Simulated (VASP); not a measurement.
Geometry relaxation, with input and output: Ga$_{2}$AsN (part 4 of 4)

The same run, continued: Ga$_{2}$AsN (R3m, 4 atoms in the cell); Kohn-Sham DFT of a periodic cell, PBEsol, VASP PAW PBE potentials, recommended, no spin polarisation (VASP 6.6.1); cutoff 200 eV, 8×8×8 k-mesh, Gaussian smearing of 0.02 eV. 

Geometry of the input (Å; fractional positions):
```
0.0000  -2.5643  -2.5643
-2.5643  0.0000  -2.5643
2.5643  2.5643  -5.1286
Ga 0.5000  0.5000  0.5000
Ga 0.0000  0.0000  0.0000
N  0.8750  0.8750  0.3750
As 0.3750  0.3750  0.8750
```

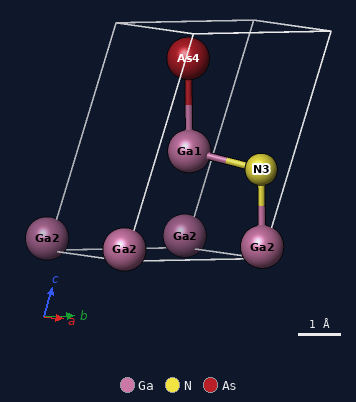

Figure 1. The geometry at step 12, counting from 0 (ball-and-stick view of the cell of the calculation, seen at an oblique angle; atoms are numbered from 1 in the order of the input).

**Parts of OUTCAR, continued**
```
 k-point     1 :       0.0000    0.0000    0.0000
  band No.  band energies     occupation
      1     -10.7430      2.00000
      2      -8.4447      2.00000
      3      -8.3964      2.00000
      4      -8.3964      2.00000
      5      -8.1980      2.00000
      6      -8.1980      2.00000
      7      -7.8951      2.00000
      8      -7.8656      2.00000
      9      -7.8656      2.00000
     10      -7.7061      2.00000
     11      -7.7061      2.00000
     12      -5.8349      2.00000
     13      -1.6633      2.00000
     14       4.2307      2.00000
     15       4.2307      2.00000
     16       5.8835      2.00000
     17       6.6102      2.00000
     18       8.8113      0.00000
     19       8.8113      0.00000
     20      13.0350      0.00000
     21      13.3460      0.00000
     22      13.4919      0.00000

 k-point     2 :       0.1250    0.0000    0.0000
  band No.  band energies     occupation
      1     -10.6496      2.00000
      2      -8.4747      2.00000
      3      -8.3883      2.00000
      4      -8.3207      2.00000
      5      -8.2182      2.00000
      6      -8.2014      2.00000
      7      -7.9765      2.00000
      8      -7.8741      2.00000
      9      -7.7900      2.00000
     10      -7.7358      2.00000
     11      -7.7259      2.00000
     12      -5.6544      2.00000
     13      -1.4231      2.00000
     14       2.9028      2.00000
     15       3.9088      2.00000
     16       5.7885      2.00000
     17       6.8127      2.00000
     18       7.6427      2.00000
     19       8.1716      0.79846
     20      12.5346      0.00000
     21      12.7863      0.00000
     22      13.5502      0.00000

 k-point     3 :       0.2500    0.0000    0.0000
  band No.  band energies     occupation
      1     -10.4399      2.00000
      2      -8.4658      2.00000
      3      -8.3412      2.00000
      4      -8.2543      2.00000
      5      -8.1899      2.00000
      6      -8.1448      2.00000
      7      -8.0546      2.00000
      8      -7.8488      2.00000
      9      -7.7880      2.00000
     10      -7.7296      2.00000
     11      -7.5180      2.00000
     12      -5.1297      2.00000
     13      -0.7800      2.00000
     14       1.2401      2.00000
     15       3.3524      2.00000
     16       4.0399      2.00000
     17       5.1679      2.00000
     18       7.1106      2.00000
     19       8.8501      0.00000
     20      11.4648      0.00000
     21      11.7824      0.00000
     22      13.5981      0.00000

 k-point     4 :       0.3750    0.0000    0.0000
  band No.  band energies     occupation
      1     -10.2578      2.00000
      2      -8.4372      2.00000
      3      -8.3079      2.00000
      4      -8.2805      2.00000
      5      -8.1622      2.00000
      6      -8.1368      2.00000
      7      -8.0021      2.00000
      8      -7.8326      2.00000
      9      -7.8211      2.00000
     10      -7.7224      2.00000
     11      -7.0568      2.00000
     12      -4.4500      2.00000
     13      -0.7381      2.00000
     14       0.8819      2.00000
     15       1.7494      2.00000
     16       2.8913      2.00000
     17       4.0105      2.00000
     18       6.3356      2.00000
     19       9.2655      0.00000
     20      10.8926      0.00000
     21      11.5561      0.00000
     22      13.0051      0.00000

 k-point     5 :       0.5000    0.0000    0.0000
  band No.  band energies     occupation
      1     -10.1919      2.00000
      2      -8.4240      2.00000
      3      -8.2943      2.00000
      4      -8.2848      2.00000
      5      -8.1558      2.00000
      6      -8.1450      2.00000
      7      -7.9639      2.00000
      8      -7.8268      2.00000
      9      -7.8222      2.00000
     10      -7.7160      2.00000
     11      -6.7493      2.00000
     12      -4.1442      2.00000
     13      -0.8311      2.00000
     14       0.1640      2.00000
     15       2.2297      2.00000
     16       2.7196      2.00000
     17       2.8201      2.00000
     18       6.0600      2.00000
     19       9.2674      0.00000
     20      10.7359      0.00000
     21      11.3413      0.00000
     22      13.1748      0.00000

 [... the levels of 18 k-points are left out ...]

 k-point    24 :       0.3750    0.0000    0.1250
  band No.  band energies     occupation
      1     -10.2609      2.00000
      2      -8.4426      2.00000
      3      -8.3115      2.00000
      4      -8.2780      2.00000
      5      -8.1601      2.00000
      6      -8.1360      2.00000
      7      -7.9986      2.00000
      8      -7.8270      2.00000
      9      -7.8135      2.00000
     10      -7.7199      2.00000
     11      -7.0610      2.00000
     12      -4.3550      2.00000
     13      -0.6908      2.00000
     14       0.4365      2.00000
     15       1.7147      2.00000
     16       2.8513      2.00000
     17       4.6577      2.00000
     18       6.4505      2.00000
     19       8.9465      0.00000
     20      10.9564      0.00000
     21      11.5836      0.00000
     22      12.9669      0.00000

 [... further k-points ...]

------------------------ aborting loop because EDIFF is reached ----------------------------------------

  FORCE on cell =-STRESS in cart. coord.  units (eV):
  Direction    XX          YY          ZZ          XY          YZ          ZX
  --------------------------------------------------------------------------------------
  -------------------------------------------------------------------------------------
  Total        0.0057452      0.0057452      0.0057452      0.0017472     -0.0017472     -0.0017472
  in kB        0.1700337      0.1700337      0.1700337      0.0517087     -0.0517087     -0.0517087
  external PRESSURE =       0.1700337 kB  Pullay stress =       0.0000000 kB

 VOLUME and BASIS-vectors are now :
 -----------------------------------------------------------------------------
  energy-cutoff  :      200.00
  volume of cell :       54.14
      direct lattice vectors                 reciprocal lattice vectors
     0.000000000 -2.358952271 -2.358952271     0.107041731 -0.316875281 -0.107041731
    -2.358952271  0.000000000 -2.358952271    -0.316875281  0.107041731 -0.107041731
     2.456482810  2.456482810 -4.815435081     0.102791819  0.102791819 -0.102791819

 POSITION                                       TOTAL-FORCE (eV/Angst)
 -----------------------------------------------------------------------------------
     -0.10095     -0.10095     -4.61696         0.001585      0.001585     -0.001585
     -2.18435     -2.18435     -4.89251        -0.001324     -0.001324      0.001324
     -1.10937     -1.10937     -5.96748        -0.002572     -0.002572      0.002572
      1.20640      1.20640     -5.92430         0.002311      0.002311     -0.002311
 -----------------------------------------------------------------------------------
    total drift:                                0.002249      0.002249     -0.002557

  FREE ENERGIE OF THE ION-ELECTRON SYSTEM (eV)
  ---------------------------------------------------
  free  energy   TOTEN  =       -22.8900367826 eV

  energy  without entropy=      -22.8897696146  energy(sigma->0) =      -22.88990320

 reached required accuracy - stopping structural energy minimisation
```

**CONTCAR**
```
Ga2AsN
   1.00000000000000
     0.0000000000000000   -2.3589522710903950   -2.3589522710903950
    -2.3589522710903950    0.0000000000000000   -2.3589522710903950
     2.4564828100154679    2.4564828100154679   -4.8154350811058633
  Ga              N               As
     2     1     1
Direct
     0.5153894551165230    0.5153894551165230    0.4538316346504314
     0.9820522779209794    0.9820522779209794    0.0538431662370618
     0.8715535755584835    0.8715535755584835    0.3853392733245491
     0.3810046914040140    0.3810046914040140    0.8569859257879577

  0.00000000E+00  0.00000000E+00  0.00000000E+00
  0.00000000E+00  0.00000000E+00  0.00000000E+00
  0.00000000E+00  0.00000000E+00  0.00000000E+00
  0.00000000E+00  0.00000000E+00  0.00000000E+00
```

**Trajectory as extended XYZ (Å, eV, eV/Å), 25 frames, from step=0 to step=24**
```
4
Lattice="0.0000 -2.5643 -2.5643 -2.5643 0.0000 -2.5643 2.5643 2.5643 -5.1286" Properties=species:S:1:pos:R:3:forces:R:3 step=0 energy=-19.15502
Ga    0.0000    0.0000   -5.1286   -2.4334  -2.4334   2.4334
Ga    0.0000    0.0000    0.0000    2.2833   2.2833  -2.2833
N    -1.2821   -1.2821   -6.4107   -0.0800  -0.0800   0.0800
As    1.2821    1.2821   -6.4107    0.2301   0.2301  -0.2301
4
Lattice="0.0000 -1.8610 -1.8610 -1.8610 0.0000 -1.8610 1.8197 1.8197 -3.6807" Properties=species:S:1:pos:R:3:forces:R:3 step=1 energy=19.84582
Ga   -0.1045   -0.1045   -3.6176   -4.4014  -4.4014   4.4014
Ga   -1.7824   -1.7824   -3.8006    5.4631   5.4631  -5.4631
N    -0.9488   -0.9488   -4.6343    8.3564   8.3564  -8.3564
As    0.9022    0.9022   -4.6243   -9.4181  -9.4181   9.4181
4
Lattice="0.0000 -2.4288 -2.4288 -2.4288 0.0000 -2.4288 2.4209 2.4209 -4.8497" Properties=species:S:1:pos:R:3:forces:R:3 step=2 energy=-20.84872
Ga    0.0106    0.0106   -4.8683   -4.0873  -4.0873   4.0873
Ga    2.4072    2.4072   -4.8360    3.4939   3.4939  -3.4939
N    -1.2169   -1.2169   -6.0696   -0.0575  -0.0575   0.0575
As    1.2061    1.2061   -6.0638    0.6509   0.6509  -0.6509
4
Lattice="0.0000 -2.4100 -2.4100 -2.4100 0.0000 -2.4100 2.4009 2.4009 -4.8108" Properties=species:S:1:pos:R:3:forces:R:3 step=3 energy=-20.91779
Ga    0.0068    0.0068   -4.8267   -4.1658  -4.1658   4.1658
Ga    2.3903    2.3903   -4.8002    3.6346   3.6346  -3.6346
N    -1.2080   -1.2080   -6.0219   -0.0703  -0.0703   0.0703
As    1.1960    1.1960   -6.0159    0.6016   0.6016  -0.6016
4
Lattice="0.0000 -2.3972 -2.3972 -2.3972 0.0000 -2.3972 2.3873 2.3873 -4.7845" Properties=species:S:1:pos:R:3:forces:R:3 step=4 energy=-20.92910
Ga    0.0042    0.0042   -4.7986   -4.2190  -4.2190   4.2190
Ga    2.3788    2.3788   -4.7759    3.7320   3.7320  -3.7320
N    -1.2020   -1.2020   -5.9896   -0.0774  -0.0774   0.0774
As    1.1891    1.1891   -5.9835    0.5644   0.5644  -0.5644
4
Lattice="0.0000 -2.3473 -2.3473 -2.3473 0.0000 -2.3473 2.3152 2.3152 -4.6625" Properties=species:S:1:pos:R:3:forces:R:3 step=5 energy=-22.14772
Ga   -0.1980   -0.1980   -4.4965    1.1044   1.1044  -1.1044
Ga   -2.1855   -2.1855   -4.8563   -0.9952  -0.9952   0.9952
N    -1.1892   -1.1892   -5.8526    2.2425   2.2425  -2.2425
As    1.1694    1.1694   -5.8639   -2.3517  -2.3517   2.3517
4
Lattice="0.0000 -2.3623 -2.3623 -2.3623 0.0000 -2.3623 2.3370 2.3370 -4.6993" Properties=species:S:1:pos:R:3:forces:R:3 step=6 energy=-22.42165
Ga   -0.1365   -0.1365   -4.5881   -0.1008  -0.1008   0.1008
Ga   -2.2524   -2.2524   -4.8345    1.2083   1.2083  -1.2083
N    -1.1930   -1.1930   -5.8939    0.7544   0.7544  -0.7544
As    1.1753    1.1753   -5.8999   -1.8619  -1.8619   1.8619
4
Lattice="0.0000 -2.4821 -2.4821 -2.4821 0.0000 -2.4821 2.4689 2.4689 -4.9510" Properties=species:S:1:pos:R:3:forces:R:3 step=7 energy=-22.06603
Ga   -0.1713   -0.1713   -4.7929    0.1484   0.1484  -0.1484
Ga   -2.2904   -2.2904   -5.1559   -0.9043  -0.9043   0.9043
N    -1.2185   -1.2185   -6.2278    0.3064   0.3064  -0.3064
As    1.1751    1.1751   -6.1393    0.4495   0.4495  -0.4495
4
Lattice="0.0000 -2.4108 -2.4108 -2.4108 0.0000 -2.4108 2.3904 2.3904 -4.8011" Properties=species:S:1:pos:R:3:forces:R:3 step=8 energy=-22.74645
Ga   -0.1512   -0.1512   -4.6704    0.0386   0.0386  -0.0386
Ga   -2.2664   -2.2664   -4.9659    0.1447   0.1447  -0.1447
N    -1.2028   -1.2028   -6.0295    0.5551   0.5551  -0.5551
As    1.1739    1.1739   -5.9955   -0.7384  -0.7384   0.7384
4
Lattice="0.0000 -2.4085 -2.4085 -2.4085 0.0000 -2.4085 2.3879 2.3879 -4.7964" Properties=species:S:1:pos:R:3:forces:R:3 step=9 energy=-22.74712
Ga   -0.1505   -0.1505   -4.6665    0.0308   0.0308  -0.0308
Ga   -2.2657   -2.2657   -4.9598    0.1916   0.1916  -0.1916
N    -1.2023   -1.2023   -6.0232    0.5639   0.5639  -0.5639
As    1.1739    1.1739   -5.9909   -0.7863  -0.7863   0.7863
4
Lattice="0.0000 -2.3722 -2.3722 -2.3722 0.0000 -2.3722 2.4378 2.4378 -4.8100" Properties=species:S:1:pos:R:3:forces:R:3 step=10 energy=-22.88038
Ga   -0.1129   -0.1129   -4.6315   -0.0573  -0.0573   0.0573
Ga   -2.2103   -2.2103   -4.9062    0.2448   0.2448  -0.2448
N    -1.1282   -1.1282   -5.9884   -0.0472  -0.0472   0.0472
As    1.1940    1.1940   -5.9384   -0.1403  -0.1403   0.1403
4
Lattice="0.0000 -2.3630 -2.3630 -2.3630 0.0000 -2.3630 2.4504 2.4504 -4.8134" Properties=species:S:1:pos:R:3:forces:R:3 step=11 energy=-22.88541
Ga   -0.1034   -0.1034   -4.6227   -0.0803  -0.0803   0.0803
Ga   -2.1963   -2.1963   -4.8928    0.2248   0.2248  -0.2248
N    -1.1095   -1.1095   -5.9796   -0.1933  -0.1933   0.1933
As    1.1991    1.1991   -5.9252    0.0489   0.0489  -0.0489
4
Lattice="0.0000 -2.3640 -2.3640 -2.3640 0.0000 -2.3640 2.4491 2.4491 -4.8131" Properties=species:S:1:pos:R:3:forces:R:3 step=12 energy=-22.88547
Ga   -0.1044   -0.1044   -4.6236   -0.0780  -0.0780   0.0780
Ga   -2.1978   -2.1978   -4.8942    0.2273   0.2273  -0.2273
N    -1.1114   -1.1114   -5.9805   -0.1783  -0.1783   0.1783
As    1.1986    1.1986   -5.9265    0.0289   0.0289  -0.0289
4
Lattice="0.0000 -2.3575 -2.3575 -2.3575 0.0000 -2.3575 2.4439 2.4439 -4.8014" Properties=species:S:1:pos:R:3:forces:R:3 step=13 energy=-22.88750
Ga   -0.1063   -0.1063   -4.6087   -0.0226  -0.0226   0.0226
Ga   -2.1829   -2.1829   -4.8896   -0.0792  -0.0792   0.0792
N    -1.1130   -1.1130   -5.9595    0.0648   0.0648  -0.0648
As    1.1959    1.1959   -5.9109    0.0370   0.0370  -0.0370
4
Lattice="0.0000 -2.3600 -2.3600 -2.3600 0.0000 -2.3600 2.4459 2.4459 -4.8060" Properties=species:S:1:pos:R:3:forces:R:3 step=14 energy=-22.88894
Ga   -0.1056   -0.1056   -4.6145   -0.0422  -0.0422   0.0422
Ga   -2.1887   -2.1887   -4.8914    0.0415   0.0415  -0.0415
N    -1.1123   -1.1123   -5.9678   -0.0353  -0.0353   0.0353
As    1.1970    1.1970   -5.9170    0.0361   0.0361  -0.0361
4
Lattice="0.0000 -2.3609 -2.3609 -2.3609 0.0000 -2.3609 2.4574 2.4574 -4.8183" Properties=species:S:1:pos:R:3:forces:R:3 step=15 energy=-22.88961
Ga   -0.1029   -0.1029   -4.6188    0.0352   0.0352  -0.0352
Ga   -2.1853   -2.1853   -4.8973   -0.0305  -0.0305   0.0305
N    -1.1112   -1.1112   -5.9715    0.0199   0.0199  -0.0199
As    1.2075    1.2075   -5.9292   -0.0247  -0.0247   0.0247
4
Lattice="0.0000 -2.3606 -2.3606 -2.3606 0.0000 -2.3606 2.4533 2.4533 -4.8138" Properties=species:S:1:pos:R:3:forces:R:3 step=16 energy=-22.88991
Ga   -0.1039   -0.1039   -4.6173    0.0079   0.0079  -0.0079
Ga   -2.1865   -2.1865   -4.8952   -0.0046  -0.0046   0.0046
N    -1.1116   -1.1116   -5.9701   -0.0001  -0.0001   0.0001
As    1.2037    1.2037   -5.9248   -0.0032  -0.0032   0.0032
4
Lattice="0.0000 -2.3606 -2.3606 -2.3606 0.0000 -2.3606 2.4534 2.4534 -4.8140" Properties=species:S:1:pos:R:3:forces:R:3 step=17 energy=-22.88991
Ga   -0.1039   -0.1039   -4.6173    0.0090   0.0090  -0.0090
Ga   -2.1865   -2.1865   -4.8953   -0.0058  -0.0058   0.0058
N    -1.1116   -1.1116   -5.9702    0.0007   0.0007  -0.0007
As    1.2038    1.2038   -5.9250   -0.0039  -0.0039   0.0039
4
Lattice="0.0000 -2.3588 -2.3588 -2.3588 0.0000 -2.3588 2.4562 2.4562 -4.8150" Properties=species:S:1:pos:R:3:forces:R:3 step=18 energy=-22.88999
Ga   -0.1016   -0.1016   -4.6160    0.0185   0.0185  -0.0185
Ga   -2.1844   -2.1844   -4.8920    0.0093   0.0093  -0.0093
N    -1.1091   -1.1091   -5.9672   -0.0055  -0.0055   0.0055
As    1.2069    1.2069   -5.9244   -0.0222  -0.0222   0.0222
4
Lattice="0.0000 -2.3591 -2.3591 -2.3591 0.0000 -2.3591 2.4557 2.4557 -4.8148" Properties=species:S:1:pos:R:3:forces:R:3 step=19 energy=-22.89000
Ga   -0.1020   -0.1020   -4.6162    0.0166   0.0166  -0.0166
Ga   -2.1848   -2.1848   -4.8926    0.0065   0.0065  -0.0065
N    -1.1096   -1.1096   -5.9678   -0.0044  -0.0044   0.0044
As    1.2063    1.2063   -5.9245   -0.0187  -0.0187   0.0187
4
Lattice="0.0000 -2.3593 -2.3593 -2.3593 0.0000 -2.3593 2.4555 2.4555 -4.8147" Properties=species:S:1:pos:R:3:forces:R:3 step=20 energy=-22.89000
Ga   -0.1022   -0.1022   -4.6163    0.0159   0.0159  -0.0159
Ga   -2.1849   -2.1849   -4.8928    0.0054   0.0054  -0.0054
N    -1.1098   -1.1098   -5.9680   -0.0040  -0.0040   0.0040
As    1.2061    1.2061   -5.9246   -0.0174  -0.0174   0.0174
4
Lattice="0.0000 -2.3589 -2.3589 -2.3589 0.0000 -2.3589 2.4560 2.4560 -4.8149" Properties=species:S:1:pos:R:3:forces:R:3 step=21 energy=-22.89003
Ga   -0.1013   -0.1013   -4.6165    0.0047   0.0047  -0.0047
Ga   -2.1844   -2.1844   -4.8924   -0.0011  -0.0011   0.0011
N    -1.1095   -1.1095   -5.9673   -0.0017  -0.0017   0.0017
As    1.2061    1.2061   -5.9240   -0.0019  -0.0019   0.0019
4
Lattice="0.0000 -2.3589 -2.3589 -2.3589 0.0000 -2.3589 2.4561 2.4561 -4.8149" Properties=species:S:1:pos:R:3:forces:R:3 step=22 energy=-22.89003
Ga   -0.1012   -0.1012   -4.6165    0.0027   0.0027  -0.0027
Ga   -2.1843   -2.1843   -4.8923   -0.0023  -0.0023   0.0023
N    -1.1094   -1.1094   -5.9672   -0.0011  -0.0011   0.0011
As    1.2061    1.2061   -5.9239    0.0008   0.0008  -0.0008
4
Lattice="0.0000 -2.3591 -2.3591 -2.3591 0.0000 -2.3591 2.4570 2.4570 -4.8161" Properties=species:S:1:pos:R:3:forces:R:3 step=23 energy=-22.89003
Ga   -0.1007   -0.1007   -4.6175   -0.0002  -0.0002   0.0002
Ga   -2.1844   -2.1844   -4.8928    0.0000   0.0000   0.0000
N    -1.1093   -1.1093   -5.9679   -0.0042  -0.0042   0.0042
As    1.2067    1.2067   -5.9249    0.0044   0.0044  -0.0044
4
Lattice="0.0000 -2.3590 -2.3590 -2.3590 0.0000 -2.3590 2.4565 2.4565 -4.8154" Properties=species:S:1:pos:R:3:forces:R:3 step=24 energy=-22.89004
Ga   -0.1009   -0.1009   -4.6170    0.0016   0.0016  -0.0016
Ga   -2.1843   -2.1843   -4.8925   -0.0013  -0.0013   0.0013
N    -1.1094   -1.1094   -5.9675   -0.0026  -0.0026   0.0026
As    1.2064    1.2064   -5.9243    0.0023   0.0023  -0.0023
```

**Results in brief**

```json
{"quantity": "outcome", "value": "converged"}
{"quantity": "space group (tolerance 0.01 Å)", "value": "R3m (160)"}
{"quantity": "electrons treated", "value": "36"}
{"quantity": "free energy", "value": "−22.8900 eV"}
{"quantity": "Fermi energy", "value": "8.168 eV"}
{"quantity": "gap on the k-point mesh", "value": "none (metallic)"}
{"quantity": "pressure", "value": "0.02 GPa"}
{"quantity": "final volume", "value": "54.14 Å³"}
{"quantity": "largest force (length of the vector) at the end", "value": "0.004 eV/Å"}
{"quantity": "final cell", "value": "a = 3.336 Å, b = 3.336 Å, c = 5.938 Å, α = 73.68°, β = 73.68°, γ = 60.00°"}
{"quantity": "hardware", "value": "1 thread of Intel Xeon (Granite Rapids), 64 GiB of memory available, shared host"}
{"quantity": "wall time", "value": "3.5 min"}
{"quantity": "peak memory", "value": "0.15 GiB"}
```

**Notes**

The volume changed by more than 5 % on the plane waves of the start, so the result carries a basis error; a second relaxation from the end is advised.

A second look at the settings:

A setting needs another look in the VASP run above. ENCUT = 200 eV lies below the default cutoff (ENMAX) of the N potential. An incomplete basis shows most in the stress, where it acts as a false pressure (Pulay stress), and so also in a relaxed cell. The usual choice for stresses is about 1.3 times the largest ENMAX.

The run was repeated with this line in the INCAR, and nothing else changed:

```
ENCUT = 520
```

|  | first run | second run |
| --- | --- | --- |
| relaxed volume per atom (Å³) | 13.53 | 16.67 |
| relaxed length of the first cell vector (Å) | 3.336 | 3.576 |
| relaxed length of the third cell vector (Å) | 5.938 | 6.366 |

With the change the relaxed volume per atom grows by 3.14 Å³ (23 %). As far as this setting goes, the second run's values are the better ones. The other settings and the input cell are as before, and weren't tested.

Both runs used VASP 6.6.1, the later one in a build with local bug fixes that don't change this comparison. The second took 7.9 min on one core of an Intel Xeon 6975P-C, on a shared host.

The calculation was launched with:

```sh
cat potpaw_PBE.64/Ga_d/POTCAR potpaw_PBE.64/N/POTCAR potpaw_PBE.64/As/POTCAR > POTCAR
mpirun -np 1 vasp_std > vasp.out
```
